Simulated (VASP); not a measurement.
InSb: band-structure run

The run: band-structure run of InSb (F-43m, 2 atoms in the cell). Method and program: Kohn-Sham DFT of a periodic cell, PBEsol, VASP PAW PBE potentials, recommended, no spin polarisation (VASP 6.6.1).

The structure derives from a Materials Project entry.

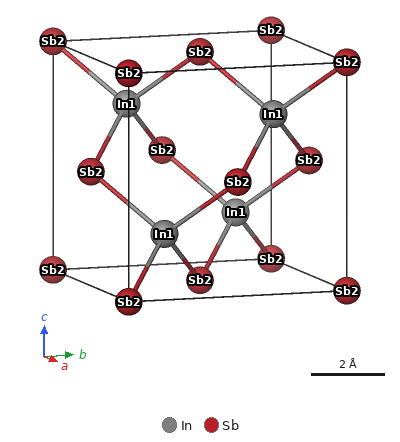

**Figure 1.** The structure (ball-and-stick view of the cell 4 times as large as that of the calculation, set on its symmetry axes, seen slightly off an axis; atoms are numbered from 1 in the order of the input). Near neighbours in the crystal (not all of them lie inside the picture): In has 4 Sb at 2.76 Å; Sb has 4 In at 2.76 Å.

**INCAR**
```
SYSTEM = InSb
ALGO = Fast
EDIFF = 1E-7
ENCUT = 200
GGA = PS
ISIF = 2
ISMEAR = 0
LASPH = .True.
LCHARG = .False.
LREAL = .False.
LWAVE = .False.
NELM = 100
PREC = Accurate
SIGMA = 0.02
```

**KPOINTS**
```
k-points
0
Gamma
  9 9 9
  0 0 0
```

**KPOINTS_OPT**
```
path GXWKGLUWLK,UX
20
line-mode
reciprocal
 0.0000000000  0.0000000000  0.0000000000  G
 0.5000000000  0.0000000000  0.5000000000  X

 0.5000000000  0.0000000000  0.5000000000  X
 0.5000000000  0.2500000000  0.7500000000  W

 0.5000000000  0.2500000000  0.7500000000  W
 0.3750000000  0.3750000000  0.7500000000  K

 0.3750000000  0.3750000000  0.7500000000  K
 0.0000000000  0.0000000000  0.0000000000  G

 0.0000000000  0.0000000000  0.0000000000  G
 0.5000000000  0.5000000000  0.5000000000  L

 0.5000000000  0.5000000000  0.5000000000  L
 0.6250000000  0.2500000000  0.6250000000  U

 0.6250000000  0.2500000000  0.6250000000  U
 0.5000000000  0.2500000000  0.7500000000  W

 0.5000000000  0.2500000000  0.7500000000  W
 0.5000000000  0.5000000000  0.5000000000  L

 0.5000000000  0.5000000000  0.5000000000  L
 0.3750000000  0.3750000000  0.7500000000  K

 0.6250000000  0.2500000000  0.6250000000  U
 0.5000000000  0.0000000000  0.5000000000  X
```

**POSCAR**
```
InSb                                    
1.0
    0.0000000000      3.1922042161      3.1922042161
    3.1922042161      0.0000000000      3.1922042161
    3.1922042161      3.1922042161     -0.0000000000
  In              Sb            
     1     1
Direct
     0.2500000000000000    0.2500000000000000    0.2500000000000000
     1.0000000000000000    1.0000000000000000    1.0000000000000000
```

Machine: 1 thread of AMD EPYC (Zen 4), 64 GiB of memory available, shared host.

Run as:
```bash
cat potpaw_PBE.64/In_d/POTCAR potpaw_PBE.64/Sb/POTCAR > POTCAR
mpirun -np 1 vasp_std > vasp.out
```

**OSZICAR**
```
N       E                     dE             d eps       ncg     rms          rms(c)
DAV:   1     0.715148291225E+02    0.71515E+02   -0.51205E+03   918   0.652E+02
DAV:   2    -0.486167603157E+01   -0.76377E+02   -0.74952E+02  1025   0.216E+02
DAV:   3    -0.768584727530E+01   -0.28242E+01   -0.28199E+01  1140   0.467E+01
DAV:   4    -0.771817968857E+01   -0.32332E-01   -0.32330E-01  1108   0.571E+00
DAV:   5    -0.771879117436E+01   -0.61149E-03   -0.61148E-03  1105   0.607E-01    0.469E+00
RMM:   6    -0.757196928250E+01    0.14682E+00   -0.22310E-01   973   0.508E+00    0.260E+00
RMM:   7    -0.754554592571E+01    0.26423E-01   -0.10311E-01   956   0.265E+00    0.692E-01
RMM:   8    -0.754396380458E+01    0.15821E-02   -0.15439E-02   984   0.140E+00    0.200E-01
RMM:   9    -0.754445756369E+01   -0.49376E-03   -0.37155E-03  1194   0.553E-01    0.223E-01
RMM:  10    -0.754455295785E+01   -0.95394E-04   -0.93088E-04  1195   0.259E-01    0.350E-01
[... 47 further cycles ...]
DAV:   7    -0.304884993868E+04   -0.26129E-05      980
DAV:   8    -0.304884993871E+04   -0.29911E-07      740
       N       E                     dE             ncg
DAV:   1     0.291720105557E+04   -0.98155E+04      658
DAV:   2     0.104540173831E+04   -0.18718E+04      715
DAV:   3     0.976780650231E+03   -0.68621E+02      840
DAV:   4     0.975899850933E+03   -0.88080E+00     1007
DAV:   5     0.975896661086E+03   -0.31898E-02      840
DAV:   6     0.975896558002E+03   -0.10308E-03     1005
DAV:   7     0.975896557603E+03   -0.39838E-06      749
DAV:   8     0.975896557588E+03   -0.14991E-07      610
```

**Parts of OUTCAR**
```
SYSTEM = InSb
   EDIFF = 1E-7
   ENCUT = 200
   GGA = PS
   ISIF = 2
   ISMEAR = 0
   LASPH = .True.
   LREAL = .False.
   NELM = 100
   PREC = Accurate

 ion  position               nearest neighbor table
   1  0.250  0.250  0.250-   2 2.76   2 2.76   2 2.76   2 2.76
   2  0.000  0.000  0.000-   1 2.76   1 2.76   1 2.76   1 2.76

  LATTYP: Found a face centered cubic cell.
 ALAT       =     6.3844084322

  Lattice vectors:

 A1 = (   0.0000000000,   3.1922042161,   3.1922042161)
 A2 = (   3.1922042161,   0.0000000000,   3.1922042161)
 A3 = (   3.1922042161,   3.1922042161,   0.0000000000)

Analysis of symmetry for initial positions (statically):
=====================================================================
 Subroutine PRICEL returns:
 Original cell was already a primitive cell.

 Routine SETGRP: Setting up the symmetry group for a
 face centered cubic supercell.

 Subroutine GETGRP returns: Found 24 space group operations
 (whereof 24 operations were pure point group operations)
 out of a pool of 48 trial point group operations.

The static configuration has the point symmetry T_d .

Analysis of symmetry for dynamics (positions and initial velocities):
=====================================================================
 Subroutine PRICEL returns:
 Original cell was already a primitive cell.

 Routine SETGRP: Setting up the symmetry group for a
 face centered cubic supercell.

 Subroutine GETGRP returns: Found 24 space group operations
 (whereof 24 operations were pure point group operations)
 out of a pool of 48 trial point group operations.

The dynamic configuration has the point symmetry T_d .

 Subroutine INISYM returns: Found 24 space group operations
 (whereof 24 operations are pure point group operations),
 and found     1 'primitive' translations

----------------------------------------------------------------------------------------

                                     Primitive cell

  volume of cell :      65.0582

  direct lattice vectors                    reciprocal lattice vectors
     0.000000000  3.192204216  3.192204216    -0.156631583  0.156631583  0.156631583
     3.192204216  0.000000000  3.192204216     0.156631583 -0.156631583  0.156631583
     3.192204216  3.192204216  0.000000000     0.156631583  0.156631583 -0.156631583

  length of vectors
     4.514458496  4.514458496  4.514458496     0.271293860  0.271293860  0.271293860

  position of ions in fractional coordinates (direct lattice)
     0.250000000  0.250000000  0.250000000
     0.000000000  0.000000000  0.000000000

  ion indices of the primitive-cell ions
   primitive index   ion index
                 1           1
                 2           2

----------------------------------------------------------------------------------------

 KPOINTS: k-points

Automatic generation of k-mesh.
 Grid dimensions read from file:
 generate k-points for:    9    9    9

 Generating k-lattice:

  Cartesian coordinates                     Fractional coordinates (reciprocal lattice)
    -0.017403509  0.017403509  0.017403509     0.111111111  0.000000000  0.000000000
     0.017403509 -0.017403509  0.017403509     0.000000000  0.111111111  0.000000000
     0.017403509  0.017403509 -0.017403509     0.000000000  0.000000000  0.111111111

  Length of vectors
     0.030143762  0.030143762  0.030143762

  Shift w.r.t. Gamma in fractional coordinates (k-lattice)
     0.000000000  0.000000000  0.000000000

 Subroutine IBZKPT returns following result:
 ===========================================

 Found     35 irreducible k-points:

 Following reciprocal coordinates:
            Coordinates               Weight
  0.000000  0.000000  0.000000      1.000000
  0.111111  0.000000  0.000000      8.000000
  0.222222  0.000000  0.000000      8.000000
  0.333333  0.000000  0.000000      8.000000
  0.444444  0.000000  0.000000      8.000000
  0.111111  0.111111  0.000000      6.000000
  0.222222  0.111111  0.000000     24.000000
  0.333333  0.111111  0.000000     24.000000
  0.444444  0.111111  0.000000     24.000000
 -0.444444  0.111111  0.000000     24.000000
 -0.333333  0.111111  0.000000     24.000000
 -0.222222  0.111111  0.000000     24.000000
 -0.111111  0.111111  0.000000     12.000000
  0.222222  0.222222  0.000000      6.000000
  0.333333  0.222222  0.000000     24.000000
  0.444444  0.222222  0.000000     24.000000
 -0.444444  0.222222  0.000000     24.000000
 -0.333333  0.222222  0.000000     24.000000
 -0.222222  0.222222  0.000000     12.000000
  0.333333  0.333333  0.000000      6.000000
  0.444444  0.333333  0.000000     24.000000
 -0.444444  0.333333  0.000000     24.000000
 -0.333333  0.333333  0.000000     12.000000
  0.444444  0.444444  0.000000      6.000000
 [... further k-points ...]
   k-points           NKPTS =     35   k-points in BZ     NKDIM =     35   number of bands    NBANDS=     13
   number of dos      NEDOS =    301   number of ions     NIONS =      2
   total plane-waves  NPLWV =  13824
   dimension x,y,z NGX =    24 NGY =   24 NGZ =   24
   dimension x,y,z NGXF=    48 NGYF=   48 NGZF=   48
   ions per type =               1   1
   NGX,Y,Z   is equivalent  to a cutoff of   8.84,  8.84,  8.84 a.u.
   NGXF,Y,Z  is equivalent  to a cutoff of  17.68, 17.68, 17.68 a.u.
 SYSTEM =  InSb
   PREC   = accura    normal or accurate (medium, high low for compatibility)
   ISTART =      0    job   : 0-new  1-cont  2-samecut
   ICHARG =      2    charge: 1-file 2-atom 10-const
   ISPIN  =      1    spin polarized calculation?
   LNONCOLLINEAR =      F non collinear calculations
   LSORBIT =      F    spin-orbit coupling
   LASPH  =      T    aspherical Exc in radial PAW
   ENCUT  =  200.0 eV  14.70 Ry    3.83 a.u.   5.21  5.21  5.21*2*pi/ulx,y,z
   NELM   =    100;   NELMIN=  2; NELMDL= -5     # of ELM steps
   EDIFF  = 0.1E-06   stopping-criterion for ELM
   LREAL  =      F    real-space projection
   EDIFFG = 0.1E-05   stopping-criterion for IOM
   NSW    =      0    number of steps for IOM
   IBRION =     -1    ionic relax: 0-MD 1-quasi-New 2-CG
   NFREE  =      0    steps in history (QN), initial steepest desc. (CG)
   ISIF   =      2    stress and relaxation
   ISYM   =      2    0-nonsym 1-usesym 2-fastsym
   POTIM  = 0.5000    time-step for ionic-motion
   TEBEG  =    0.0;   TEEND  =   0.0 temperature during run
   PSTRESS=    0.0 pullay stress
   NELECT =      18.0000    total number of electrons
   NUPDOWN=      -1.0000    fix difference up-down
   EMIN   =  10.00;   EMAX   =-10.00  energy-range for DOS
   EFERMI =   0.00;   METHOD = LEGACY
   ISMEAR =     0;   SIGMA  =   0.02  broadening in eV -4-tet -1-fermi 0-gaus
   EFERMI_NEDOS =   21; number of points for ismear=-14 and -15
   IALGO  =     68    algorithm
   IMIX   =      4    mixing-type and parameters
     AMIX     =   0.40;   BMIX     =  1.00
     AMIX_MAG =   1.60;   BMIX_MAG =  1.00
  volume/ion in A,a.u.               =      32.53       219.52
  Fermi-wavevector in a.u.,A,eV,Ry     =   1.066756  2.015876 15.482993  1.137968
  Thomas-Fermi vector in A             =   2.202350
   LORBIT       =      0    0 simple, 1 ext, 2 COOP (PROOUT), +10 PAW based schemes
   GGA     = PS    functional components
   LHFCALC =     F    Hartree Fock is set to
   AEXX    =    0.0000 exact exchange contribution
   IVDW    =     0    specifies the selected vdW correction
   LEPSILON=     F    determine dielectric tensor
   LRPA    =     F    only Hartree local field effects (RPA)
 non-spin polarized calculation
 RMM-DIIS sequential band-by-band and
 Gauss-broadening in eV      SIGMA  =   0.02
  energy-cutoff  :      200.00
  volume of cell :       65.06
 maximum number of plane-waves:       432
 NGX is ok and might be reduce to    24
   NGX = 11   NGY = 11   NGZ = 11

 number of electron      18.0000015 magnetization

 Free energy of the ion-electron system (eV)
  ---------------------------------------------------
  ext. energy  EPLUGINS =         0.00000000
  ---------------------------------------------------
  free energy    TOTEN  =        -7.54459152 eV

  energy without entropy =       -7.54454352  energy(sigma->0) =       -7.54456752

 E-fermi :   5.4488     XC(G=0):  -9.0570

 val. band max:        5.4410121192   @ k =   0.0000   0.0000   0.0000
 cond. band min:       6.0066574924   @ k =   0.4444   0.0000   0.0000
 fundamental gap:      0.5656453731
 Fermi energy:         5.4488056750

 k-point     1 :       0.0000    0.0000    0.0000
  band No.  band energies     occupation
      1      -9.2542      2.00000
      2      -9.2542      2.00000
      3      -9.2542      2.00000
      4      -9.1690      2.00000
      5      -9.1690      2.00000
      6      -5.5982      2.00000
      7       5.4327      1.74463
      8       5.4410      1.41847
      9       5.4410      1.41847
     10       5.4410      1.41843
     11       8.3672      0.00000
     12       8.3672      0.00000
     13       8.3672      0.00000

 k-point     2 :       0.1111    0.0000    0.0000
  band No.  band energies     occupation
      1      -9.2671      2.00000
      2      -9.2458      2.00000
      3      -9.2458      2.00000
      4      -9.1661      2.00000
      5      -9.1661      2.00000
      6      -5.4781      2.00000
      7       3.7947      2.00000
      8       5.2555      2.00000
      9       5.2555      2.00000
     10       6.4308      0.00000
     11       8.6188      0.00000
     12       8.6188      0.00000
     13       8.6753      0.00000

 k-point     3 :       0.2222    0.0000    0.0000
  band No.  band energies     occupation
      1      -9.2861      2.00000
      2      -9.2426      2.00000
      3      -9.2426      2.00000
      4      -9.1491      2.00000
      5      -9.1491      2.00000
      6      -5.1342      2.00000
      7       2.1076      2.00000
      8       4.8860      2.00000
      9       4.8860      2.00000
     10       6.4045      0.00000
     11       9.0590      0.00000
     12       9.0590      0.00000
     13       9.8848      0.00000

 k-point     4 :       0.3333    0.0000    0.0000
  band No.  band energies     occupation
      1      -9.3137      2.00000
      2      -9.2505      2.00000
      3      -9.2505      2.00000
      4      -9.1673      2.00000
      5      -9.1673      2.00000
      6      -4.6347      2.00000
      7       0.6486      2.00000
      8       4.5616      2.00000
      9       4.5616      2.00000
     10       6.1561      0.00000
     11       9.2450      0.00000
     12       9.2450      0.00000
     13      11.2896      0.00000

 k-point     5 :       0.4444    0.0000    0.0000
  band No.  band energies     occupation
      1      -9.3209      2.00000
      2      -9.2453      2.00000
      3      -9.2453      2.00000
      4      -9.1653      2.00000
      5      -9.1653      2.00000
      6      -4.1857      2.00000
      7      -0.2950      2.00000
      8       4.3830      2.00000
      9       4.3830      2.00000
     10       6.0067      0.00000
     11       9.2294      0.00000
     12       9.2294      0.00000
     13      11.3955      0.00000

 [... the levels of 18 k-points are left out ...]

 k-point    24 :       0.4444    0.4444    0.0000
  band No.  band energies     occupation
      1      -9.3653      2.00000
      2      -9.2224      2.00000
      3      -9.2224      2.00000
      4      -9.1878      2.00000
      5      -9.1649      2.00000
      6      -3.5756      2.00000
      7      -0.5205      2.00000
      8       3.0581      2.00000
      9       3.0581      2.00000
     10       6.5306      0.00000
     11       6.8514      0.00000
     12      13.5067      0.00000
     13      13.5083      0.00000

 [... further k-points ...]

------------------------ aborting loop because EDIFF is reached ----------------------------------------

  FORCE on cell =-STRESS in cart. coord.  units (eV):
  Direction    XX          YY          ZZ          XY          YZ          ZX
  --------------------------------------------------------------------------------------
  -------------------------------------------------------------------------------------
  Total       -2.1875533     -2.1875533     -2.1875533      0.0000000      0.0000000      0.0000000
  in kB      -53.8725119    -53.8725119    -53.8725119      0.0000000      0.0000000      0.0000000
  external PRESSURE =     -53.8725119 kB  Pullay stress =       0.0000000 kB

 VOLUME and BASIS-vectors are now :
 -----------------------------------------------------------------------------
  energy-cutoff  :      200.00
  volume of cell :       65.06
      direct lattice vectors                 reciprocal lattice vectors
     0.000000000  3.192204216  3.192204216    -0.156631583  0.156631583  0.156631583
     3.192204216  0.000000000  3.192204216     0.156631583 -0.156631583  0.156631583
     3.192204216  3.192204216  0.000000000     0.156631583  0.156631583 -0.156631583

 POSITION                                       TOTAL-FORCE (eV/Angst)
 -----------------------------------------------------------------------------------
      1.59610      1.59610      1.59610        -0.000000     -0.000000     -0.000000
      0.00000      0.00000      0.00000         0.000000      0.000000      0.000000
 -----------------------------------------------------------------------------------
    total drift:                               -0.000004     -0.000004     -0.000004

  FREE ENERGIE OF THE ION-ELECTRON SYSTEM (eV)
  ---------------------------------------------------
  free  energy   TOTEN  =        -7.5445915220 eV

  energy  without entropy=       -7.5445435234  energy(sigma->0) =       -7.54456752
```

**CONTCAR**
```
InSb
   1.00000000000000
     0.0000000000000000    3.1922042160999999    3.1922042160999999
     3.1922042160999999    0.0000000000000000    3.1922042160999999
     3.1922042160999999    3.1922042160999999    0.0000000000000000
  In              Sb
     1     1
Direct
     0.2500000000000000    0.2500000000000000    0.2500000000000000
     0.0000000000000000    0.0000000000000000    0.0000000000000000

  0.00000000E+00  0.00000000E+00  0.00000000E+00
  0.00000000E+00  0.00000000E+00  0.00000000E+00
```

**Summary**

```tsv
quantity	value
outcome	converged
space group (tolerance 0.01 Å)	F-43m (216)
electrons treated	18
free energy	−7.5446 eV
Fermi energy of the self-consistent step	5.449 eV
gap on the k-point mesh	none (metallic)
gap on the band path	0.00 eV
pressure	−5.39 GPa
largest force (length of the vector)	under 0.001 eV/Å
wall time	27 s
peak memory	0.11 GiB
```

The cell is under a tension of 5.4 GPa at this level, so it is not at its volume of zero pressure.

Checking the settings:

A setting needs another look in the VASP run above. ENCUT = 200 eV lies below the default cutoff (ENMAX) of the In_d potential. An incomplete basis shows most in the stress, where it acts as a false pressure (Pulay stress), and so also in a relaxed cell. The usual choice for stresses is about 1.3 times the largest ENMAX.

So the calculation was run again with this line in the INCAR, all else as before:

```
ENCUT = 320
```

|  | first run | second run |
| --- | --- | --- |
| pressure (GPa) | -5.39 | 2.90 |

With the change the pressure rises by 8.29 GPa. As far as this setting goes, the second run's values are the better ones. The other settings and the input cell are as before, and weren't tested. The first pressure is no guide to how far the cell lies from equilibrium.

Both runs used VASP 6.6.1, the later one in a build with local bug fixes that don't change this comparison. The second took 66 s on one core of an Intel Xeon Platinum 8259CL, on a shared host.
